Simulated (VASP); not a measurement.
# Geometry relaxation, with input and output: TiN (part 2 of 3)

The same run, continued: TiN (2 atoms in the cell); Kohn-Sham DFT of a periodic cell, PBE, VASP PAW PBE potentials, recommended, no spin polarisation (VASP 6.6.1); cutoff 350 eV, 12×12×12 k-mesh, Gaussian smearing of 0.02 eV. The structure derives from an entry of the Crystallography Open Database.

Geometry of the input (Å; fractional positions):
```
0.0000  2.1190  2.1190
2.1190  0.0000  2.1190
2.1190  2.1190  0.0000
Ti 0.0000  0.0000  0.0000
N  0.5000  0.5000  0.5000
```

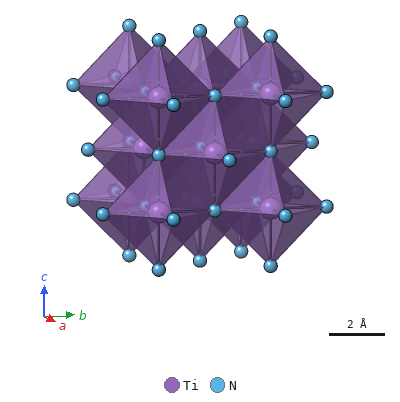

*The structure as given in the input (polyhedral view of the cell 4 times as large as that of the calculation, set on its symmetry axes, seen slightly off an axis; polyhedra are completed across the faces of the cell). An atom can appear more than once, as a periodic image.*

OSZICAR, continued:
```
RMM:  22    -0.196203948360E+02   -0.35354E-06    0.85275E-07  2095   0.145E-02    0.168E-03
RMM:  23    -0.196203944222E+02    0.41376E-06    0.34438E-06  1726   0.870E-03    0.201E-03
RMM:  24    -0.196203935440E+02    0.87816E-06    0.53805E-06  1542   0.654E-03    0.118E-03
RMM:  25    -0.196203928560E+02    0.68800E-06    0.39986E-06  1439   0.587E-03    0.323E-04
RMM:  26    -0.196203918644E+02    0.99164E-06    0.68062E-06  1239   0.487E-03    0.147E-04
RMM:  27    -0.196203912474E+02    0.61703E-06    0.34914E-06  1135   0.414E-03    0.147E-04
RMM:  28    -0.196203900886E+02    0.11588E-05    0.83665E-06  1055   0.407E-03    0.120E-04
RMM:  29    -0.196203896220E+02    0.46657E-06    0.14696E-06  1020   0.392E-03    0.211E-05
RMM:  30    -0.196203882460E+02    0.13761E-05    0.10131E-05   936   0.389E-03    0.327E-05
RMM:  31    -0.196203883047E+02   -0.58775E-07   -0.41720E-06   922   0.374E-03    0.434E-05
RMM:  32    -0.196203867364E+02    0.15684E-05    0.11811E-05   844   0.363E-03    0.614E-05
RMM:  33    -0.196203883409E+02   -0.16045E-05   -0.19816E-05   820   0.358E-03    0.413E-05
RMM:  34    -0.196203869183E+02    0.14226E-05    0.10522E-05   837   0.356E-03    0.532E-05
RMM:  35    -0.196203921462E+02   -0.52279E-05   -0.55548E-05   797   0.336E-03    0.617E-05
RMM:  36    -0.196203916251E+02    0.52104E-06    0.27654E-06   778   0.310E-03    0.391E-05
RMM:  37    -0.196203991264E+02   -0.75013E-05   -0.76881E-05   767   0.301E-03    0.857E-05
RMM:  38    -0.196203990274E+02    0.99020E-07   -0.57557E-07   765   0.287E-03
   3 F= -.19620399E+02 E0= -.19620192E+02  d E =-.142224E-01
       N       E                     dE             d eps       ncg     rms          rms(c)
DAV:   1    -0.196205538182E+02   -0.15469E-03   -0.34415E-03  1948   0.957E-01    0.113E-01
RMM:   2    -0.196204213572E+02    0.13246E-03   -0.38137E-04  1991   0.274E-01    0.361E-02
RMM:   3    -0.196204067940E+02    0.14563E-04   -0.11652E-04  2110   0.107E-01    0.919E-03
RMM:   4    -0.196204146644E+02   -0.78704E-05   -0.82675E-05  2187   0.677E-02    0.839E-03
RMM:   5    -0.196204184645E+02   -0.38001E-05   -0.23228E-05  2337   0.318E-02    0.785E-03
RMM:   6    -0.196204195249E+02   -0.10604E-05   -0.66839E-06  2105   0.176E-02    0.101E-02
RMM:   7    -0.196204240223E+02   -0.44975E-05   -0.14115E-05  2267   0.334E-02    0.316E-02
RMM:   8    -0.196204236186E+02    0.40376E-06   -0.32036E-05  2397   0.729E-02    0.167E-02
RMM:   9    -0.196204221027E+02    0.15159E-05   -0.21066E-06  1814   0.164E-02    0.516E-03
RMM:  10    -0.196204225091E+02   -0.40644E-06   -0.21618E-06  1842   0.132E-02    0.246E-03
RMM:  11    -0.196204226168E+02   -0.10763E-06   -0.52374E-07  1540   0.570E-03    0.103E-03
RMM:  12    -0.196204226555E+02   -0.38757E-07   -0.18240E-07  1206   0.340E-03
   4 F= -.19620423E+02 E0= -.19620216E+02  d E =-.142460E-01
```

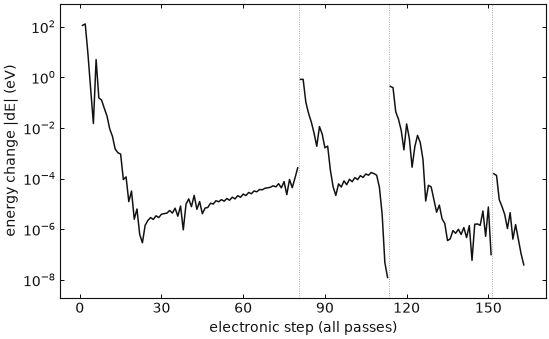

*Convergence of the self-consistent field: energy change |dE| against the electronic step. Each stretch between dotted lines is the SCF of one geometry step of a relaxation.*

The 4 ionic steps take 12 to 80 electronic steps each. The density is held fixed in the first few steps, and dE rises again when its update begins.

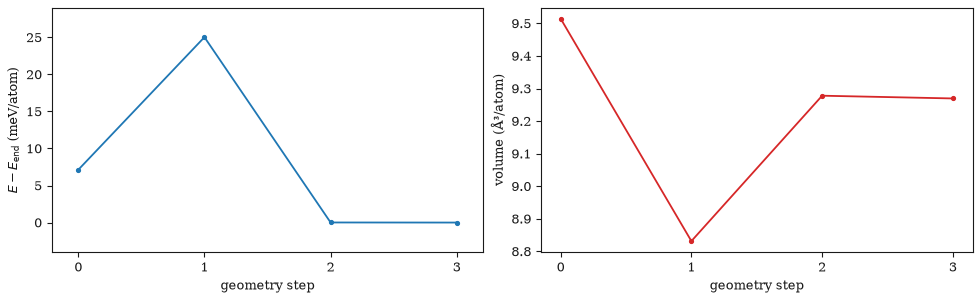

*Progress of the relaxation, step by step (steps are counted from 0).*

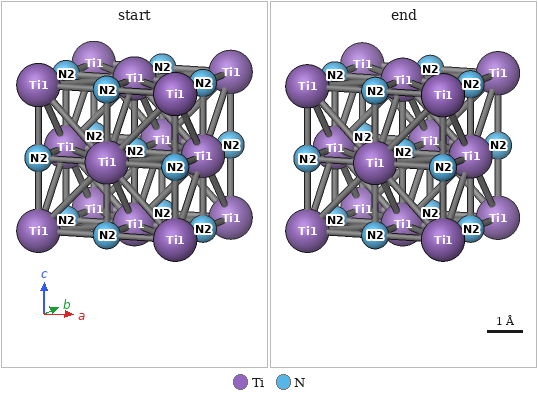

*Before (left) and after (right) the relaxation, at one scale (ball-and-stick view of the cell 4 times as large as that of the calculation, set on its symmetry axes, seen slightly off an axis).*

The energy falls by 7.1 meV per atom in 3 geometry steps. All forces vanish by symmetry, so only the cell relaxes. The atoms keep their places relative to the cell (all moves are under 0.005 Å). The drawn cell changes as follows: a = b = c 4.238 → 4.201 Å (−0.9 %); the volume changes by −2.6 %. Distances before and after: Ti1–Ti1 2.997 → 2.971 Å, Ti1–N2 2.119 → 2.101 Å. The space group stays Fm-3m (No. 225). (Atoms are counted from 1 in the order of the input.)

Parts of OUTCAR:
```
SYSTEM = TiN
   PREC = Accurate
   ENCUT = 350
   EDIFF = 1E-7
   ISMEAR = 0
   LREAL = .False.
   LASPH = .True.
   NELM = 80
   ISIF = 3
   GGA = PE
   IBRION = 2
   NSW = 80
   EDIFFG = -0.002

 ion  position               nearest neighbor table
   1  0.000  0.000  0.000-   2 2.12   2 2.12   2 2.12   2 2.12   2 2.12   2 2.12
   2  0.500  0.500  0.500-   1 2.12   1 2.12   1 2.12   1 2.12   1 2.12   1 2.12

  LATTYP: Found a face centered cubic cell.
 ALAT       =     4.2380000000

  Lattice vectors:

 A1 = (   0.0000000000,   2.1190000000,   2.1190000000)
 A2 = (   2.1190000000,   0.0000000000,   2.1190000000)
 A3 = (   2.1190000000,   2.1190000000,   0.0000000000)

Analysis of symmetry for initial positions (statically):
=====================================================================
 Subroutine PRICEL returns:
 Original cell was already a primitive cell.

 Routine SETGRP: Setting up the symmetry group for a
 face centered cubic supercell.

 Subroutine GETGRP returns: Found 48 space group operations
 (whereof 48 operations were pure point group operations)
 out of a pool of 48 trial point group operations.

The static configuration has the point symmetry O_h .

Analysis of symmetry for dynamics (positions and initial velocities):
=====================================================================
 Subroutine PRICEL returns:
 Original cell was already a primitive cell.

 Routine SETGRP: Setting up the symmetry group for a
 face centered cubic supercell.

 Subroutine GETGRP returns: Found 48 space group operations
 (whereof 48 operations were pure point group operations)
 out of a pool of 48 trial point group operations.

The dynamic configuration has the point symmetry O_h .

 Subroutine INISYM returns: Found 48 space group operations
 (whereof 48 operations are pure point group operations),
 and found     1 'primitive' translations

----------------------------------------------------------------------------------------

                                     Primitive cell

  volume of cell :      19.0293

  direct lattice vectors                    reciprocal lattice vectors
     0.000000000  2.119000000  2.119000000    -0.235960359  0.235960359  0.235960359
     2.119000000  0.000000000  2.119000000     0.235960359 -0.235960359  0.235960359
     2.119000000  2.119000000  0.000000000     0.235960359  0.235960359 -0.235960359

  length of vectors
     2.996718539  2.996718539  2.996718539     0.408695330  0.408695330  0.408695330

  position of ions in fractional coordinates (direct lattice)
     0.000000000  0.000000000  0.000000000
     0.500000000  0.500000000  0.500000000

  ion indices of the primitive-cell ions
   primitive index   ion index
                 1           1
                 2           2

----------------------------------------------------------------------------------------

 KPOINTS: regular mesh

Automatic generation of k-mesh.
 Grid dimensions read from file:
 generate k-points for:   12   12   12

 Generating k-lattice:

  Cartesian coordinates                     Fractional coordinates (reciprocal lattice)
    -0.019663363  0.019663363  0.019663363     0.083333333  0.000000000  0.000000000
     0.019663363 -0.019663363  0.019663363     0.000000000  0.083333333  0.000000000
     0.019663363  0.019663363 -0.019663363     0.000000000  0.000000000  0.083333333

  Length of vectors
     0.034057944  0.034057944  0.034057944

  Shift w.r.t. Gamma in fractional coordinates (k-lattice)
     0.000000000  0.000000000  0.000000000

 Subroutine IBZKPT returns following result:
 ===========================================

 Found     72 irreducible k-points:

 Following reciprocal coordinates:
            Coordinates               Weight
  0.000000  0.000000  0.000000      1.000000
  0.083333  0.000000  0.000000      8.000000
  0.166667  0.000000  0.000000      8.000000
  0.250000  0.000000  0.000000      8.000000
  0.333333  0.000000  0.000000      8.000000
  0.416667  0.000000  0.000000      8.000000
  0.500000  0.000000  0.000000      4.000000
  0.083333  0.083333  0.000000      6.000000
  0.166667  0.083333  0.000000     24.000000
  0.250000  0.083333  0.000000     24.000000
  0.333333  0.083333  0.000000     24.000000
  0.416667  0.083333  0.000000     24.000000
  0.500000  0.083333  0.000000     24.000000
 -0.416667  0.083333  0.000000     24.000000
 -0.333333  0.083333  0.000000     24.000000
 -0.250000  0.083333  0.000000     24.000000
 -0.166667  0.083333  0.000000     24.000000
 -0.083333  0.083333  0.000000     12.000000
  0.166667  0.166667  0.000000      6.000000
  0.250000  0.166667  0.000000     24.000000
  0.333333  0.166667  0.000000     24.000000
  0.416667  0.166667  0.000000     24.000000
  0.500000  0.166667  0.000000     24.000000
 -0.416667  0.166667  0.000000     24.000000
 [... further k-points ...]
   k-points           NKPTS =     72   k-points in BZ     NKDIM =     72   number of bands    NBANDS=     12
   number of dos      NEDOS =    301   number of ions     NIONS =      2
   total plane-waves  NPLWV =   5832
   dimension x,y,z NGX =    18 NGY =   18 NGZ =   18
   dimension x,y,z NGXF=    36 NGYF=   36 NGZF=   36
   ions per type =               1   1
   NGX,Y,Z   is equivalent  to a cutoff of   9.99,  9.99,  9.99 a.u.
   NGXF,Y,Z  is equivalent  to a cutoff of  19.97, 19.97, 19.97 a.u.
 SYSTEM =  TiN
   PREC   = accura    normal or accurate (medium, high low for compatibility)
   ISTART =      0    job   : 0-new  1-cont  2-samecut
   ICHARG =      2    charge: 1-file 2-atom 10-const
   ISPIN  =      1    spin polarized calculation?
   LNONCOLLINEAR =      F non collinear calculations
   LSORBIT =      F    spin-orbit coupling
   LASPH  =      T    aspherical Exc in radial PAW
   ENCUT  =  350.0 eV  25.72 Ry    5.07 a.u.   4.57  4.57  4.57*2*pi/ulx,y,z
   NELM   =     80;   NELMIN=  2; NELMDL= -5     # of ELM steps
   EDIFF  = 0.1E-06   stopping-criterion for ELM
   LREAL  =      F    real-space projection
   EDIFFG = -.2E-02   stopping-criterion for IOM
   NSW    =     80    number of steps for IOM
   IBRION =      2    ionic relax: 0-MD 1-quasi-New 2-CG
   NFREE  =      1    steps in history (QN), initial steepest desc. (CG)
   ISIF   =      3    stress and relaxation
   ISYM   =      2    0-nonsym 1-usesym 2-fastsym
   POTIM  = 0.5000    time-step for ionic-motion
   TEBEG  =    0.0;   TEEND  =   0.0 temperature during run
   PSTRESS=    0.0 pullay stress
   NELECT =      17.0000    total number of electrons
   NUPDOWN=      -1.0000    fix difference up-down
   EMIN   =  10.00;   EMAX   =-10.00  energy-range for DOS
   EFERMI =   0.00;   METHOD = LEGACY
   ISMEAR =     0;   SIGMA  =   0.02  broadening in eV -4-tet -1-fermi 0-gaus
   EFERMI_NEDOS =   21; number of points for ismear=-14 and -15
   IALGO  =     68    algorithm
   IMIX   =      4    mixing-type and parameters
     AMIX     =   0.40;   BMIX     =  1.00
     AMIX_MAG =   1.60;   BMIX_MAG =  1.00
  volume/ion in A,a.u.               =       9.51        64.21
  Fermi-wavevector in a.u.,A,eV,Ry     =   1.576704  2.979539 33.824024  2.485996
  Thomas-Fermi vector in A             =   2.677497
   LORBIT       =      0    0 simple, 1 ext, 2 COOP (PROOUT), +10 PAW based schemes
   GGA     = PE    functional components
   LHFCALC =     F    Hartree Fock is set to
   AEXX    =    0.0000 exact exchange contribution
   IVDW    =     0    specifies the selected vdW correction
   LEPSILON=     F    determine dielectric tensor
   LRPA    =     F    only Hartree local field effects (RPA)
 conjugate gradient relaxation of ions
 non-spin polarized calculation
 RMM-DIIS sequential band-by-band and
 Gauss-broadening in eV      SIGMA  =   0.02
  energy-cutoff  :      350.00
  volume of cell :       19.03
 maximum number of plane-waves:       295
   NGX =  9   NGY =  9   NGZ =  9

--------------------------------------- Ionic step        1  -------------------------------------------

 number of electron      17.0000014 magnetization

 Free energy of the ion-electron system (eV)
  ---------------------------------------------------
  ext. energy  EPLUGINS =         0.00000000
  ---------------------------------------------------
  free energy    TOTEN  =       -19.60617665 eV

  energy without entropy =      -19.60576004  energy(sigma->0) =      -19.60596835

------------------------ aborting loop EDIFF was not reached (unconverged)  ----------------------------

  FORCE on cell =-STRESS in cart. coord.  units (eV):
  Direction    XX          YY          ZZ          XY          YZ          ZX
  --------------------------------------------------------------------------------------
  -------------------------------------------------------------------------------------
  Total       -1.0168198     -1.0168198     -1.0168198      0.0000000      0.0000000      0.0000000
  in kB      -85.6114256    -85.6114256    -85.6114256      0.0000000      0.0000000      0.0000000
  external PRESSURE =     -85.6114256 kB  Pullay stress =       0.0000000 kB

 VOLUME and BASIS-vectors are now :
```

(Continued in part 3 of 3.)

The PBE cell relaxation behind this (2 atoms in its input) took 1.8 min of wall time on one MPI rank of Intel Xeon Platinum 8259CL (Skylake/Cascade Lake). The command was `mpirun -np 1 vasp_std > vasp.out`. The host was shared with other jobs, which can slow a run.

Checking the settings:

A setting needs another look in the VASP run above. ENCUT = 350 eV lies below the default cutoff (ENMAX) of the N potential. An incomplete basis shows most in the stress, where it acts as a false pressure (Pulay stress), and so also in a relaxed cell. The usual choice for stresses is about 1.3 times the largest ENMAX.

So the calculation was run again with this line in the INCAR, and nothing else changed:

```
ENCUT = 520
```

|  | first run | second run |
| --- | --- | --- |
| relaxed volume per atom (Å³) | 9.27 | 9.59 |
| relaxed length of the first cell vector (Å) | 2.971 | 3.005 |

With the change the relaxed volume per atom grows by 0.32 Å³ (3.5 %). As far as this setting goes, the second run's values are the better ones. The other settings and the input cell are as before, and weren't tested. The table's cell vectors are those of the input file, which needn't be the axes named or drawn above.

Both runs used VASP 6.6.1, the later one in a build with local bug fixes that don't change this comparison. The second took 81 s on one core of an Intel Xeon 6975P-C, on a shared host.
